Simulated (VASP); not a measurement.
## Geometry relaxation, with input and output: Mo (part 2 of 3)

The same run, continued: Mo (Im-3m, 1 atom in the cell); Kohn-Sham DFT of a periodic cell, PBE, VASP PAW PBE potentials, recommended, no spin polarisation (VASP 6.6.1); cutoff 200 eV, 18×18×18 k-mesh, Gaussian smearing of 0.1 eV. The structure derives from an entry of the Crystallography Open Database.

Geometry of the input (Å; fractional positions):
```
-1.5734  1.5734  1.5734
1.5734  -1.5734  1.5734
1.5734  1.5734  -1.5734
Mo 0.0000  0.0000  0.0000
```

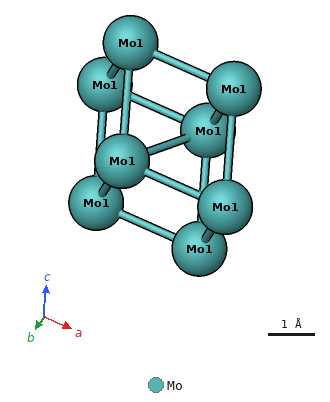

**Figure 1.** The geometry at step 4, counting from 0 (ball-and-stick view of the cell of the calculation, seen at an oblique angle; atoms are numbered from 1 in the order of the input).

Parts of OUTCAR, continued:
```
  FORCE on cell =-STRESS in cart. coord.  units (eV):
  Direction    XX          YY          ZZ          XY          YZ          ZX
  --------------------------------------------------------------------------------------
  -------------------------------------------------------------------------------------
  Total      116.7152500    116.7152500    116.7152500      0.0000000      0.0000000     -0.0000000
  in kB    44191.5897109  44191.5897109  44191.5897109      0.0000000      0.0000000     -0.0000000
  external PRESSURE =   44191.5897109 kB  Pullay stress =       0.0000000 kB

 VOLUME and BASIS-vectors are now :
 -----------------------------------------------------------------------------
  energy-cutoff  :      200.00
  volume of cell :        4.23
      direct lattice vectors                 reciprocal lattice vectors
    -1.018934320  1.018934320  1.018934320     0.000000000  0.490708763  0.490708763
     1.018934320 -1.018934320  1.018934320     0.490708763  0.000000000  0.490708763
     1.018934320  1.018934320 -1.018934320     0.490708763  0.490708763  0.000000000

 POSITION                                       TOTAL-FORCE (eV/Angst)
 -----------------------------------------------------------------------------------
      2.03787      0.00000      0.00000        -0.000000      0.000000      0.000000
 -----------------------------------------------------------------------------------
    total drift:                                0.000000     -0.000000     -0.000000

  FREE ENERGIE OF THE ION-ELECTRON SYSTEM (eV)
  ---------------------------------------------------
  free  energy   TOTEN  =        41.2827444519 eV

  energy  without entropy=       41.2837391230  energy(sigma->0) =       41.28324179

--------------------------------------- Ionic step        3  -------------------------------------------

 number of electron      14.0000003 magnetization

------------------------ aborting loop because EDIFF is reached ----------------------------------------

  FORCE on cell =-STRESS in cart. coord.  units (eV):
  Direction    XX          YY          ZZ          XY          YZ          ZX
  --------------------------------------------------------------------------------------
  -------------------------------------------------------------------------------------
  Total       -1.7516423     -1.7516423     -1.7516423      0.0000000     -0.0000000      0.0000000
  in kB     -195.8950086   -195.8950086   -195.8950086      0.0000000     -0.0000000      0.0000000
  external PRESSURE =    -195.8950086 kB  Pullay stress =       0.0000000 kB

 VOLUME and BASIS-vectors are now :
 -----------------------------------------------------------------------------
  energy-cutoff  :      200.00
  volume of cell :       14.33
      direct lattice vectors                 reciprocal lattice vectors
    -1.529998051  1.529998051  1.529998051     0.000000000  0.326797802  0.326797802
     1.529998051 -1.529998051  1.529998051     0.326797802  0.000000000  0.326797802
     1.529998051  1.529998051 -1.529998051     0.326797802  0.326797802  0.000000000

 POSITION                                       TOTAL-FORCE (eV/Angst)
 -----------------------------------------------------------------------------------
     -1.53000      1.53000      1.53000        -0.000000      0.000000     -0.000000
 -----------------------------------------------------------------------------------
    total drift:                                0.000000      0.000000     -0.000000

  FREE ENERGIE OF THE ION-ELECTRON SYSTEM (eV)
  ---------------------------------------------------
  free  energy   TOTEN  =       -11.0533283367 eV

  energy  without entropy=      -11.0515464474  energy(sigma->0) =      -11.05243739

--------------------------------------- Ionic step        4  -------------------------------------------

 number of electron      14.0000013 magnetization

------------------------ aborting loop because EDIFF is reached ----------------------------------------

  FORCE on cell =-STRESS in cart. coord.  units (eV):
  Direction    XX          YY          ZZ          XY          YZ          ZX
  --------------------------------------------------------------------------------------
  -------------------------------------------------------------------------------------
  Total       -0.8342014     -0.8342014     -0.8342014      0.0000000     -0.0000000      0.0000000
  in kB      -94.6890334    -94.6890334    -94.6890334      0.0000000     -0.0000000      0.0000000
  external PRESSURE =     -94.6890334 kB  Pullay stress =       0.0000000 kB

 VOLUME and BASIS-vectors are now :
 -----------------------------------------------------------------------------
  energy-cutoff  :      200.00
  volume of cell :       14.12
      direct lattice vectors                 reciprocal lattice vectors
    -1.522441503  1.522441503  1.522441503     0.000000000  0.328419843  0.328419843
     1.522441503 -1.522441503  1.522441503     0.328419843  0.000000000  0.328419843
     1.522441503  1.522441503 -1.522441503     0.328419843  0.328419843  0.000000000

 POSITION                                       TOTAL-FORCE (eV/Angst)
 -----------------------------------------------------------------------------------
      3.04488      0.00000      0.00000         0.000000     -0.000000     -0.000000
 -----------------------------------------------------------------------------------
    total drift:                                0.000000     -0.000000      0.000000

  FREE ENERGIE OF THE ION-ELECTRON SYSTEM (eV)
  ---------------------------------------------------
  free  energy   TOTEN  =       -11.0725292177 eV

  energy  without entropy=      -11.0706810371  energy(sigma->0) =      -11.07160513

--------------------------------------- Ionic step        5  -------------------------------------------

 number of electron      14.0000017 magnetization

------------------------ aborting loop because EDIFF is reached ----------------------------------------

  FORCE on cell =-STRESS in cart. coord.  units (eV):
  Direction    XX          YY          ZZ          XY          YZ          ZX
  --------------------------------------------------------------------------------------
  -------------------------------------------------------------------------------------
  Total       -0.0168079     -0.0168079     -0.0168079     -0.0000000      0.0000000     -0.0000000
  in kB       -1.9337172     -1.9337172     -1.9337172     -0.0000000      0.0000000     -0.0000000
  external PRESSURE =      -1.9337172 kB  Pullay stress =       0.0000000 kB

 VOLUME and BASIS-vectors are now :
 -----------------------------------------------------------------------------
  energy-cutoff  :      200.00
  volume of cell :       13.93
      direct lattice vectors                 reciprocal lattice vectors
    -1.515619320  1.515619320  1.515619320     0.000000000  0.329898144  0.329898144
     1.515619320 -1.515619320  1.515619320     0.329898144  0.000000000  0.329898144
     1.515619320  1.515619320 -1.515619320     0.329898144  0.329898144  0.000000000

 POSITION                                       TOTAL-FORCE (eV/Angst)
 -----------------------------------------------------------------------------------
     -0.00000      0.00000      0.00000         0.000000     -0.000000      0.000000
 -----------------------------------------------------------------------------------
    total drift:                               -0.000000     -0.000000      0.000000

  FREE ENERGIE OF THE ION-ELECTRON SYSTEM (eV)
  ---------------------------------------------------
  free  energy   TOTEN  =       -11.0782624964 eV

  energy  without entropy=      -11.0762793188  energy(sigma->0) =      -11.07727091

--------------------------------------- Ionic step        6  -------------------------------------------

 number of electron      14.0000018 magnetization

------------------------ aborting loop because EDIFF is reached ----------------------------------------

  FORCE on cell =-STRESS in cart. coord.  units (eV):
  Direction    XX          YY          ZZ          XY          YZ          ZX
  --------------------------------------------------------------------------------------
  -------------------------------------------------------------------------------------
  Total        0.1198697      0.1198697      0.1198697      0.0000000     -0.0000000      0.0000000
  in kB       13.8224027     13.8224027     13.8224027      0.0000000     -0.0000000      0.0000000
  external PRESSURE =      13.8224027 kB  Pullay stress =       0.0000000 kB

 VOLUME and BASIS-vectors are now :
 -----------------------------------------------------------------------------
  energy-cutoff  :      200.00
  volume of cell :       13.89
      direct lattice vectors                 reciprocal lattice vectors
    -1.514463404  1.514463404  1.514463404     0.000000000  0.330149939  0.330149939
     1.514463404 -1.514463404  1.514463404     0.330149939  0.000000000  0.330149939
     1.514463404  1.514463404 -1.514463404     0.330149939  0.330149939  0.000000000

 POSITION                                       TOTAL-FORCE (eV/Angst)
 -----------------------------------------------------------------------------------
      3.02893      0.00000      0.00000        -0.000000     -0.000000      0.000000
 -----------------------------------------------------------------------------------
    total drift:                                0.000000     -0.000000      0.000000

  FREE ENERGIE OF THE ION-ELECTRON SYSTEM (eV)
  ---------------------------------------------------
  free  energy   TOTEN  =       -11.0781462659 eV

  energy  without entropy=      -11.0761339091  energy(sigma->0) =      -11.07714009

--------------------------------------- Ionic step        7  -------------------------------------------

 number of electron      14.0000013 magnetization

------------------------ aborting loop because EDIFF is reached ----------------------------------------

  FORCE on cell =-STRESS in cart. coord.  units (eV):
  Direction    XX          YY          ZZ          XY          YZ          ZX
  --------------------------------------------------------------------------------------
  -------------------------------------------------------------------------------------
  Total       -0.7396776     -0.7396776     -0.7396776      0.0000000      0.0000000     -0.0000000
  in kB      -84.0898684    -84.0898684    -84.0898684      0.0000000      0.0000000     -0.0000000
  external PRESSURE =     -84.0898684 kB  Pullay stress =       0.0000000 kB

 VOLUME and BASIS-vectors are now :
 -----------------------------------------------------------------------------
  energy-cutoff  :      200.00
  volume of cell :       14.09
      direct lattice vectors                 reciprocal lattice vectors
    -1.521655937  1.521655937  1.521655937     0.000000000  0.328589392  0.328589392
     1.521655937 -1.521655937  1.521655937     0.328589392  0.000000000  0.328589392
     1.521655937  1.521655937 -1.521655937     0.328589392  0.328589392  0.000000000

 POSITION                                       TOTAL-FORCE (eV/Angst)
 -----------------------------------------------------------------------------------
     -1.52166      1.52166      1.52166         0.000000      0.000000     -0.000000
 -----------------------------------------------------------------------------------
    total drift:                                0.000000      0.000000     -0.000000

  FREE ENERGIE OF THE ION-ELECTRON SYSTEM (eV)
  ---------------------------------------------------
  free  energy   TOTEN  =       -11.0737494865 eV

  energy  without entropy=      -11.0718892750  energy(sigma->0) =      -11.07281938

--------------------------------------- Ionic step        8  -------------------------------------------

 number of electron      14.0000017 magnetization

 Free energy of the ion-electron system (eV)
  ---------------------------------------------------
  ext. energy  EPLUGINS =         0.00000000
  ---------------------------------------------------
  free energy    TOTEN  =       -11.07826517 eV

  energy without entropy =      -11.07627843  energy(sigma->0) =      -11.07727180

 E-fermi :  14.5906     XC(G=0): -14.0535

 val. band max:       14.5511307474   @ k =  -0.3889   0.4444   0.2778
 cond. band min:      14.6165017421   @ k =  -0.3333   0.3889   0.2778
 fundamental gap:      0.0653709947
 Fermi energy:        14.5905980572

 k-point     1 :       0.0000    0.0000    0.0000
  band No.  band energies     occupation
      1     -46.8791      2.00000
      2     -19.7037      2.00000
      3     -19.7037      2.00000
      4     -19.7037      2.00000
      5       6.9896      2.00000
      6      12.9695      2.00000
      7      12.9695      2.00000
      8      12.9695      2.00000
      9      16.4256      0.00000
     10      16.4256      0.00000
     11      29.6431      0.00000

 k-point     2 :       0.0556    0.0000    0.0000
  band No.  band energies     occupation
      1     -46.8669      2.00000
      2     -19.7614      2.00000
      3     -19.7194      2.00000
      4     -19.7026      2.00000
      5       7.1467      2.00000
      6      12.8780      2.00000
      7      12.9574      2.00000
      8      13.1215      2.00000
      9      16.2824      0.00000
     10      16.4284      0.00000
     11      29.7705      0.00000

 k-point     3 :       0.1111    0.0000    0.0000
  band No.  band energies     occupation
      1     -46.8316      2.00000
      2     -20.0208      2.00000
      3     -19.7887      2.00000
      4     -19.7116      2.00000
      5       7.5888      2.00000
      6      12.6140      2.00000
      7      12.8610      2.00000
      8      13.5460      2.00000
      9      15.9658      0.00000
     10      16.4186      0.00000
     11      30.0864      0.00000

 k-point     4 :       0.1667    0.0000    0.0000
  band No.  band energies     occupation
      1     -46.7773      2.00000
      2     -20.3046      2.00000
      3     -19.9054      2.00000
      4     -19.7138      2.00000
      5       8.2169      2.00000
      6      12.2431      2.00000
      7      12.7415      2.00000
      8      14.2513      2.00000
      9      15.7237      0.00000
     10      16.4506      0.00000
     11      30.3705      0.00000

 k-point     5 :       0.2222    0.0000    0.0000
  band No.  band energies     occupation
      1     -46.7099      2.00000
      2     -20.6442      2.00000
      3     -20.0121      2.00000
      4     -19.7126      2.00000
      5       8.8166      2.00000
      6      11.8312      2.00000
      7      12.7190      2.00000
      8      15.2022      0.00000
      9      15.7307      0.00000
     10      16.5321      0.00000
     11      30.2432      0.00000

 [... the levels of 18 k-points are left out ...]

 k-point    24 :       0.3889    0.1111    0.0000
  band No.  band energies     occupation
      1     -46.4620      2.00000
      2     -21.6232      2.00000
      3     -20.4528      2.00000
      4     -19.8324      2.00000
      5       8.9840      2.00000
      6      10.7614      2.00000
      7      14.7732      0.00982
      8      16.3580      0.00000
      9      17.7629      0.00000
     10      20.8509      0.00000
     11      27.5982      0.00000

 [... further k-points ...]

------------------------ aborting loop because EDIFF is reached ----------------------------------------

  FORCE on cell =-STRESS in cart. coord.  units (eV):
  Direction    XX          YY          ZZ          XY          YZ          ZX
  --------------------------------------------------------------------------------------
  -------------------------------------------------------------------------------------
  Total        0.0004508      0.0004508      0.0004508      0.0000000     -0.0000000      0.0000000
  in kB        0.0518775      0.0518775      0.0518775      0.0000000     -0.0000000      0.0000000
  external PRESSURE =       0.0518775 kB  Pullay stress =       0.0000000 kB

 VOLUME and BASIS-vectors are now :
 -----------------------------------------------------------------------------
  energy-cutoff  :      200.00
  volume of cell :       13.92
      direct lattice vectors                 reciprocal lattice vectors
    -1.515474384  1.515474384  1.515474384     0.000000000  0.329929694  0.329929694
     1.515474384 -1.515474384  1.515474384     0.329929694  0.000000000  0.329929694
     1.515474384  1.515474384 -1.515474384     0.329929694  0.329929694  0.000000000

 POSITION                                       TOTAL-FORCE (eV/Angst)
 -----------------------------------------------------------------------------------
      0.00000      0.00000     -0.00000        -0.000000      0.000000     -0.000000
 -----------------------------------------------------------------------------------
    total drift:                               -0.000000     -0.000000      0.000000

  FREE ENERGIE OF THE ION-ELECTRON SYSTEM (eV)
  ---------------------------------------------------
  free  energy   TOTEN  =       -11.0782651746 eV

  energy  without entropy=      -11.0762784318  energy(sigma->0) =      -11.07727180

 reached required accuracy - stopping structural energy minimisation
```

CONTCAR:
```
Mo
   1.00000000000000
    -1.5154743839530338    1.5154743839530338    1.5154743839530338
     1.5154743839530338   -1.5154743839530338    1.5154743839530338
     1.5154743839530338    1.5154743839530338   -1.5154743839530338
  Mo
     1
Direct
     0.0000000000000000    0.0000000000000000    0.0000000000000000

  0.00000000E+00  0.00000000E+00  0.00000000E+00
```

Trajectory as extended XYZ (Å, eV, eV/Å), 8 frames, from step=0 to step=7:
```
1
Lattice="-1.5734 1.5734 1.5734 1.5734 -1.5734 1.5734 1.5734 1.5734 -1.5734" Properties=species:S:1:pos:R:3:forces:R:3 step=0 energy=-10.67797
Mo    0.0000    0.0000    0.0000    0.0000   0.0000   0.0000
1
Lattice="-1.0189 1.0189 1.0189 1.0189 -1.0189 1.0189 1.0189 1.0189 -1.0189" Properties=species:S:1:pos:R:3:forces:R:3 step=1 energy=41.28274
Mo    2.0379    0.0000    0.0000    0.0000   0.0000   0.0000
1
Lattice="-1.5300 1.5300 1.5300 1.5300 -1.5300 1.5300 1.5300 1.5300 -1.5300" Properties=species:S:1:pos:R:3:forces:R:3 step=2 energy=-11.05333
Mo   -1.5300    1.5300    1.5300    0.0000   0.0000   0.0000
1
Lattice="-1.5224 1.5224 1.5224 1.5224 -1.5224 1.5224 1.5224 1.5224 -1.5224" Properties=species:S:1:pos:R:3:forces:R:3 step=3 energy=-11.07253
Mo    3.0449    0.0000    0.0000    0.0000   0.0000   0.0000
1
Lattice="-1.5156 1.5156 1.5156 1.5156 -1.5156 1.5156 1.5156 1.5156 -1.5156" Properties=species:S:1:pos:R:3:forces:R:3 step=4 energy=-11.07826
Mo    0.0000    0.0000    0.0000    0.0000   0.0000   0.0000
1
Lattice="-1.5145 1.5145 1.5145 1.5145 -1.5145 1.5145 1.5145 1.5145 -1.5145" Properties=species:S:1:pos:R:3:forces:R:3 step=5 energy=-11.07815
Mo    3.0289    0.0000    0.0000    0.0000   0.0000   0.0000
1
Lattice="-1.5217 1.5217 1.5217 1.5217 -1.5217 1.5217 1.5217 1.5217 -1.5217" Properties=species:S:1:pos:R:3:forces:R:3 step=6 energy=-11.07375
Mo   -1.5217    1.5217    1.5217    0.0000   0.0000   0.0000
1
Lattice="-1.5155 1.5155 1.5155 1.5155 -1.5155 1.5155 1.5155 1.5155 -1.5155" Properties=species:S:1:pos:R:3:forces:R:3 step=7 energy=-11.07827
Mo    0.0000    0.0000    0.0000    0.0000   0.0000   0.0000
```

(Continued in part 3 of 3.)

Run time: the PBE cell relaxation behind this needed 37 s (wall time) on one MPI rank of AMD EPYC 9R45 (Zen 5). Launch command: `mpirun -np 1 vasp_std > vasp.out`. The host was shared, so the time is rough.

Refining the calculation:

There is a fault in the input of the VASP run above. ENCUT = 200 eV lies below the default cutoff (ENMAX) of the Mo_sv potential. An incomplete basis shows most in the stress, where it acts as a false pressure (Pulay stress), and so also in a relaxed cell. The usual choice for stresses is about 1.3 times the largest ENMAX.

The run was repeated with this line in the INCAR, and nothing else changed:

```
ENCUT = 320
```

|  | first run | second run |
| --- | --- | --- |
| relaxed volume per atom (Å³) | 13.92 | 15.76 |
| relaxed length of the first cell vector (Å) | 2.625 | 2.735 |

With the change the relaxed volume per atom grows by 1.84 Å³ (13 %). As far as this setting goes, the second run's values are the better ones. The other settings and the input cell are as before, and weren't tested.

Both runs used VASP 6.6.1, the later one in a build with local bug fixes that don't change this comparison. The second took 31 s on one core of an Intel Xeon 6975P-C, on a shared host.
